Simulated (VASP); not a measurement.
**ZnO: Born-charge calculation (part 2 of 2)**

ZnO (P6₃mc, 4 atoms in the cell); Kohn-Sham DFT of a periodic cell, PBE, VASP PAW PBE potentials, recommended, no spin polarisation (VASP 6.6.1); cutoff 250 eV, 12×12×6 k-mesh, Gaussian smearing of 0.02 eV. The structure derives from an entry of the Crystallography Open Database.

Geometry of the input (Å; fractional positions):
```
2.9819  0.0000  0.0000
-1.4910  2.5824  -0.0000
0.0000  -0.0000  4.7433
Zn 0.3333  0.6667  0.4974
Zn 0.6667  0.3333  0.9974
O  0.6667  0.3333  0.3817
O  0.3333  0.6667  0.8817
```

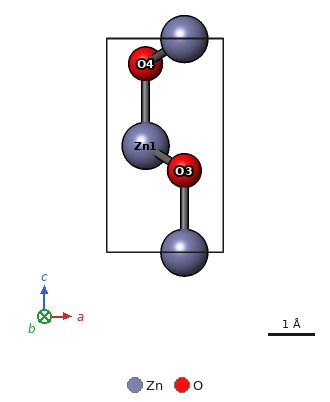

The structure as given in the input (ball-and-stick view of the cell of the calculation, along the b axis; atoms are numbered from 1 in the order of the input).

### Parts of OUTCAR, continued
```
  FORCE on cell =-STRESS in cart. coord.  units (eV):
  Direction    XX          YY          ZZ          XY          YZ          ZX
  --------------------------------------------------------------------------------------
  -------------------------------------------------------------------------------------
  Total       -4.3788597     -4.3788597     -4.7403748      0.0000000      0.0000000      0.0000000
  in kB     -192.0754338   -192.0754335   -207.9330283      0.0000000      0.0000000      0.0000000
  external PRESSURE =    -197.3612985 kB  Pullay stress =       0.0000000 kB

 VOLUME and BASIS-vectors are now :
 -----------------------------------------------------------------------------
  energy-cutoff  :      250.00
  volume of cell :       36.53
      direct lattice vectors                 reciprocal lattice vectors
     2.981919142  0.000000000  0.000000000     0.335354499  0.193617010  0.000000000
    -1.490959571  2.582417727  0.000000000     0.000000000  0.387234021  0.000000000
     0.000000000  0.000000000  4.743265438     0.000000000  0.000000000  0.210825224

 POSITION                                       TOTAL-FORCE (eV/Angst)
 -----------------------------------------------------------------------------------
     -0.00000      1.72161      2.35910         0.000000      0.000000     -0.029049
      1.49096      0.86081      4.73073        -0.000000      0.000000     -0.029049
      1.49096      0.86081      1.81028         0.000000     -0.000000      0.029049
     -0.00000      1.72161      4.18191        -0.000000      0.000000      0.029049
 -----------------------------------------------------------------------------------
    total drift:                               -0.000001     -0.000009      0.010340

  FREE ENERGIE OF THE ION-ELECTRON SYSTEM (eV)
  ---------------------------------------------------
  free  energy   TOTEN  =       -15.8269736022 eV

  energy  without entropy=      -15.8269736022  energy(sigma->0) =      -15.82697360

 HEAD OF MICROSCOPIC STATIC DIELECTRIC TENSOR (INDEPENDENT PARTICLE, excluding Hartree and local field effects)
 ------------------------------------------------------
           4.836051    -0.000000     0.000000
          -0.000000     4.836051     0.000000
           0.000000    -0.000000     4.774928
 ------------------------------------------------------

 Free energy of the ion-electron system (eV)
  ---------------------------------------------------
  ---------------------------------------------------
  free energy    TOTEN  =        -0.39800190 eV

  energy without entropy =       -0.39800190

------------------------ aborting loop because EDIFF is reached ----------------------------------------

--------------------------------------- Ionic step        2  -------------------------------------------

------------------------ aborting loop because EDIFF is reached ----------------------------------------

--------------------------------------- Ionic step        3  -------------------------------------------

------------------------ aborting loop because EDIFF is reached ----------------------------------------

 PIEZOELECTRIC TENSOR FIELD DIRECTION 3  (e Angst)
 -----------------------------------------------------------------------------
     0.77609 -0.00000  0.00000           (  0.04368 -0.00000  0.00000)
    -0.00000  0.77609  0.00000           ( -0.00000  0.04368  0.00000)
     0.00000  0.00000 -1.74519           (  0.00000  0.00000 -0.13963)

 PIEZOELECTRIC TENSOR FIELD DIRECTION 3  (C/m^2)
 -----------------------------------------------------------------------------
     0.34043 -0.00000  0.00000
    -0.00000  0.34043  0.00000
     0.00000  0.00000 -0.76551

[... ionic steps 4 to 9 ...]

--------------------------------------- Ionic step       10  -------------------------------------------

------------------------ aborting loop because EDIFF is reached ----------------------------------------

[... ionic steps 11 to 11 ...]

--------------------------------------- Ionic step       12  -------------------------------------------

 Free energy of the ion-electron system (eV)
  ---------------------------------------------------
  ---------------------------------------------------
  free energy    TOTEN  =        -0.38031982 eV

  energy without entropy =       -0.38031982

------------------------ aborting loop because EDIFF is reached ----------------------------------------

 INTERNAL STRAIN TENSOR  FOR ION    3  DIRECTION 3   (eV/Angst):
 -----------------------------------------------------------------------------
    14.09326 -0.00000  0.00000
    -0.00000 14.09326  0.00000
     0.00000  0.00000-27.94698

 MACROSCOPIC STATIC DIELECTRIC TENSOR (including local field effects in DFT)
 ------------------------------------------------------
           4.747005    -0.000000     0.000000
          -0.000000     4.747005    -0.000000
           0.000000    -0.000000     4.703089
 ------------------------------------------------------

 PIEZOELECTRIC TENSOR (including local field effects)  for field in x, y, z        (e  Angst)
          XX          YY          ZZ          XY          YZ          ZX
  --------------------------------------------------------------------------------
  x     0.00000     0.00000     0.00000    -0.00000    -0.00000     0.87303
  y     0.00000     0.00000    -0.00000     0.00000     0.87303    -0.00000
  z     0.77609     0.77609    -1.74519    -0.00000     0.00000     0.00000

 PIEZOELECTRIC TENSOR (including local field effects)  for field in x, y, z        (C/m^2)
          XX          YY          ZZ          XY          YZ          ZX
  --------------------------------------------------------------------------------
  x     0.00000     0.00000     0.00000    -0.00000    -0.00000     0.38295
  y     0.00000     0.00000    -0.00000     0.00000     0.38295    -0.00000
  z     0.34043     0.34043    -0.76551    -0.00000     0.00000     0.00000

 BORN EFFECTIVE CHARGES (including local field effects) (in |e|, cummulative output)
 ---------------------------------------------------------------------------------
 ion    1
    1     1.95578    -0.00000     0.00000
    2    -0.00000     1.95578     0.00000
    3     0.00000     0.00000     1.98271
 ion    2
    1     1.95578    -0.00000     0.00000
    2    -0.00000     1.95578     0.00000
    3    -0.00000     0.00000     1.98271
 ion    3
    1    -1.95578     0.00000     0.00000
    2     0.00000    -1.95578     0.00000
    3     0.00000    -0.00000    -1.98271
 ion    4
    1    -1.95578     0.00000     0.00000
    2     0.00000    -1.95578     0.00000
    3     0.00000     0.00000    -1.98271

 INTERNAL STRAIN TENSOR FOR ION    4 for displacements in x,y,z  (eV/Angst):
          X           Y           Z          XY          YZ          ZX
  --------------------------------------------------------------------------------
  x     0.00000    -0.00000     0.00000   -24.20630    -0.00000    14.12135
  y   -24.20630    24.20630     0.00000    -0.00000    14.28284    -0.00000
  z    14.09326    14.09326   -27.94698    -0.00000     0.00000     0.00000

 SECOND DERIVATIVES (NOT SYMMETRIZED)
 ------------------------------------
               1X          1Y          1Z          2X          2Y          2Z          3X          3Y          3Z          4X          4Y          4Z
  1X   -18.533367    0.000000    0.000000    0.908301   -0.000000    0.000000   19.281433   -0.000000   -0.000000   -1.656366    0.000000   -0.000000
  1Y     0.000000  -18.533367    0.000000   -0.000000    0.908301    0.000000   -0.000000   19.281433    0.000000    0.000000   -1.656366    0.000000
  1Z    -0.000000    0.000000  -21.645159    0.000000    0.000000    7.163611   -0.000000    0.000000   -0.837442    0.000000   -0.000000   15.318990
  2X     0.908301   -0.000000    0.000000  -18.533367    0.000000    0.000000   -1.656366    0.000000    0.000000   19.281433   -0.000000    0.000000
  2Y    -0.000000    0.908301    0.000000    0.000000  -18.533367    0.000000    0.000000   -1.656366    0.000000   -0.000000   19.281433    0.000000
  2Z     0.000000    0.000000    7.163611    0.000000    0.000000  -21.645159    0.000000    0.000000   15.318990    0.000000    0.000000   -0.837442
  3X    19.243005   -0.000000    0.000000   -1.703150    0.000000   -0.000000  -19.068575    0.000000    0.000000    1.528720   -0.000000    0.000000
  3Y    -0.000000   19.243005    0.000000    0.000000   -1.703150    0.000000    0.000000  -19.068575    0.000000   -0.000000    1.528720    0.000000
  3Z    -0.000000    0.000000   -0.709985    0.000000   -0.000000   15.589826    0.000000    0.000000  -21.126256    0.000000    0.000000    6.246415
  4X    -1.703150    0.000000    0.000000   19.243005   -0.000000    0.000000    1.528720   -0.000000    0.000000  -19.068575    0.000000   -0.000000
  4Y     0.000000   -1.703150    0.000000   -0.000000   19.243005    0.000000   -0.000000    1.528720    0.000000    0.000000  -19.068575   -0.000000
  4Z    -0.000000    0.000000   15.589826    0.000000   -0.000000   -0.709985    0.000000   -0.000000    6.246415    0.000000    0.000000  -21.126256

 Eigenvectors and eigenvalues of the dynamical matrix
 ----------------------------------------------------

   1 f  =   21.464075 THz   134.862761 2PiTHz  715.964478 cm-1    88.768242 meV
             X         Y         Z           dx          dy          dz
     -0.000000  1.721612  2.359097    -0.000000   -0.000000   -0.232003
      1.490960  0.860806  4.730730     0.000000    0.000000    0.232003
      1.490960  0.860806  1.810280     0.000000    0.000000   -0.667963
     -0.000000  1.721612  4.181913    -0.000000   -0.000000    0.667963

   2 f  =   19.819910 THz   124.532165 2PiTHz  661.121022 cm-1    81.968523 meV
             X         Y         Z           dx          dy          dz
     -0.000000  1.721612  2.359097     0.313274   -0.003975   -0.000000
      1.490960  0.860806  4.730730    -0.313274    0.003975    0.000000
      1.490960  0.860806  1.810280    -0.633860    0.008042    0.000000
     -0.000000  1.721612  4.181913     0.633860   -0.008042    0.000000

   3 f  =   19.819910 THz   124.532165 2PiTHz  661.121022 cm-1    81.968523 meV
             X         Y         Z           dx          dy          dz
     -0.000000  1.721612  2.359097     0.003975    0.313274   -0.000000
      1.490960  0.860806  4.730730    -0.003975   -0.313274    0.000000
      1.490960  0.860806  1.810280    -0.008042   -0.633860    0.000000
     -0.000000  1.721612  4.181913     0.008042    0.633860    0.000000

   4 f  =   18.270106 THz   114.794464 2PiTHz  609.425150 cm-1    75.559055 meV
             X         Y         Z           dx          dy          dz
     -0.000000  1.721612  2.359097    -0.314102    0.003985   -0.000000
      1.490960  0.860806  4.730730    -0.314102    0.003985    0.000000
      1.490960  0.860806  1.810280     0.633451   -0.008037    0.000000
     -0.000000  1.721612  4.181913     0.633451   -0.008037    0.000000

   5 f  =   18.270106 THz   114.794464 2PiTHz  609.425149 cm-1    75.559055 meV
             X         Y         Z           dx          dy          dz
     -0.000000  1.721612  2.359097    -0.003985   -0.314102   -0.000000
      1.490960  0.860806  4.730730    -0.003985   -0.314102    0.000000
      1.490960  0.860806  1.810280     0.008037    0.633451    0.000000
     -0.000000  1.721612  4.181913     0.008037    0.633451    0.000000

   6 f  =   16.775686 THz   105.404745 2PiTHz  559.576657 cm-1    69.378632 meV
             X         Y         Z           dx          dy          dz
     -0.000000  1.721612  2.359097    -0.000000   -0.000000    0.310123
      1.490960  0.860806  4.730730    -0.000000   -0.000000    0.310123
      1.490960  0.860806  1.810280     0.000000    0.000000   -0.635471
     -0.000000  1.721612  4.181913     0.000000    0.000000   -0.635471

   7 f  =    8.067606 THz    50.690263 2PiTHz  269.106369 cm-1    33.364922 meV
             X         Y         Z           dx          dy          dz
     -0.000000  1.721612  2.359097    -0.000000   -0.000000    0.667963
      1.490960  0.860806  4.730730    -0.000000   -0.000000   -0.667963
      1.490960  0.860806  1.810280     0.000000    0.000000   -0.232003
     -0.000000  1.721612  4.181913     0.000000    0.000000    0.232003

   8 f/i=    0.017620 THz     0.110711 2PiTHz    0.587748 cm-1     0.072871 meV
             X         Y         Z           dx          dy          dz
     -0.000000  1.721612  2.359097     0.007756   -0.633454   -0.000000
      1.490960  0.860806  4.730730     0.007756   -0.633454   -0.000000
      1.490960  0.860806  1.810280     0.003846   -0.314103   -0.000000
     -0.000000  1.721612  4.181913     0.003846   -0.314103   -0.000000

   9 f/i=    0.017620 THz     0.110711 2PiTHz    0.587748 cm-1     0.072871 meV
             X         Y         Z           dx          dy          dz
     -0.000000  1.721612  2.359097    -0.633454   -0.007756   -0.000000
      1.490960  0.860806  4.730730    -0.633454   -0.007756   -0.000000
      1.490960  0.860806  1.810280    -0.314103   -0.003846   -0.000000
     -0.000000  1.721612  4.181913    -0.314103   -0.003846   -0.000000

  10 f/i=    0.089697 THz     0.563584 2PiTHz    2.991974 cm-1     0.370957 meV
             X         Y         Z           dx          dy          dz
     -0.000000  1.721612  2.359097     0.000000    0.000000   -0.635471
      1.490960  0.860806  4.730730     0.000000    0.000000   -0.635471
      1.490960  0.860806  1.810280     0.000000    0.000000   -0.310123
     -0.000000  1.721612  4.181913     0.000000    0.000000   -0.310123

  11 f/i=    2.353772 THz    14.789186 2PiTHz   78.513387 cm-1     9.734415 meV
             X         Y         Z           dx          dy          dz
     -0.000000  1.721612  2.359097     0.008038    0.633860    0.000000
      1.490960  0.860806  4.730730    -0.008038   -0.633860    0.000000
      1.490960  0.860806  1.810280     0.003973    0.313274    0.000000
     -0.000000  1.721612  4.181913    -0.003973   -0.313274    0.000000

  12 f/i=    2.353772 THz    14.789186 2PiTHz   78.513387 cm-1     9.734415 meV
             X         Y         Z           dx          dy          dz
     -0.000000  1.721612  2.359097     0.633860   -0.008038   -0.000000
      1.490960  0.860806  4.730730    -0.633860    0.008038    0.000000
      1.490960  0.860806  1.810280     0.313274   -0.003973    0.000000
     -0.000000  1.721612  4.181913    -0.313274    0.003973    0.000000

--------------------------------------------------------------------------------------------------------

 MACROSCOPIC STATIC DIELECTRIC TENSOR IONIC CONTRIBUTION
 ------------------------------------------------------
           2.155528    -0.000000     0.000000
          -0.000000     2.155528    -0.000000
           0.000000    -0.000000     2.652935
 ------------------------------------------------------

 ELASTIC MODULI CONTR FROM IONIC RELAXATION (kBar)
 Direction    XX          YY          ZZ          XY          YZ          ZX
 --------------------------------------------------------------------------------
 XX       -3595.4501   1222.5580   2346.7788      0.0000     -0.0000      0.0000
 YY        1222.5580  -3595.4501   2346.7788      0.0000      0.0000     -0.0000
 ZZ        2346.7788   2346.7788  -4641.9060     -0.0000     -0.0000      0.0000
 XY           0.0000      0.0000     -0.0000  -2409.0041      0.0000     -0.0000
 YZ          -0.0000      0.0000     -0.0000      0.0000   -987.7489      0.0000
 ZX           0.0000     -0.0000      0.0000     -0.0000      0.0000   -993.1669
 --------------------------------------------------------------------------------

 PIEZOELECTRIC TENSOR IONIC CONTR  for field in x, y, z        (C/m^2)
          XX          YY          ZZ          XY          YZ          ZX
  --------------------------------------------------------------------------------
  x     0.00000    -0.00000     0.00000    -0.00000     0.00000    -1.37677
  y    -0.00000     0.00000    -0.00000     0.00000    -1.37301     0.00000
  z    -1.66940    -1.66940     3.30205     0.00000     0.00000    -0.00000
```

### CONTCAR
```
ZnO
   1.00000000000000
     2.9819191415000001    0.0000000000000000    0.0000000000000000
    -1.4909595708000001    2.5824177266000001    0.0000000000000000
     0.0000000000000000    0.0000000000000000    4.7432654383999999
  Zn              O
     2     2
Direct
     0.3333333300000021    0.6666666699999979    0.4973572118473797
     0.6666666699999979    0.3333333300000021    0.9973572118473797
     0.6666666699999979    0.3333333300000021    0.3816527881526213
     0.3333333300000021    0.6666666699999979    0.8816527881526213

  0.00000000E+00  0.00000000E+00  0.00000000E+00
  0.00000000E+00  0.00000000E+00  0.00000000E+00
  0.00000000E+00  0.00000000E+00  0.00000000E+00
  0.00000000E+00  0.00000000E+00  0.00000000E+00
```

### Results in brief

| quantity | value |
| --- | --- |
| outcome | converged |
| space group (tolerance 0.01 Å) | P6₃mc (186) |
| electrons treated | 36 |
| Fermi energy of the self-consistent step | 4.212 eV |
| gap on the k-point mesh | 0.96 eV |
| ε∞ (xx, yy, zz) | 4.75, 4.75, 4.70 |
| hardware | 4 threads of Intel Xeon @ 2.50GHz (Skylake/Cascade Lake), 64 GiB of memory available, shared host |
| wall time | 2.3 min (CPU time 9 min) |
| peak memory | 0.4 GiB |

Refining the calculation:

A setting needs another look in the VASP run above. ENCUT = 250 eV lies below the default cutoff (ENMAX) of the O potential. An incomplete basis shows most in the stress, where it acts as a false pressure (Pulay stress), and so also in a relaxed cell. The usual choice for stresses is about 1.3 times the largest ENMAX.

So the calculation was run again with this line in the INCAR, and nothing else changed:

```
ENCUT = 520
```

|  | first run | second run |
| --- | --- | --- |
| gap on the k mesh (eV) | 0.96 | 1.17 |
| electronic dielectric constant, mean of the diagonal | 4.73 | 4.50 |
| lowest mode of the calculated cell (cm⁻¹) | -79 | -89 |
| highest mode of the calculated cell (cm⁻¹) | 716 | 754 |

A negative frequency stands for an imaginary one. With the change the dielectric constant falls by 0.23 (4.9 %) and the gap rises by 0.21 eV. As far as this setting goes, the second run's values are the better ones. The other settings and the input cell are as before, and weren't tested.

Both runs used VASP 6.6.1, the later one in a build with local bug fixes that don't change this comparison. The second took 15 min on one core of an Intel Xeon 6975P-C, on a shared host.

Command line:

```sh
cat potpaw_PBE.64/Zn/POTCAR potpaw_PBE.64/O/POTCAR > POTCAR
mpirun -np 4 vasp_std > vasp.out
```
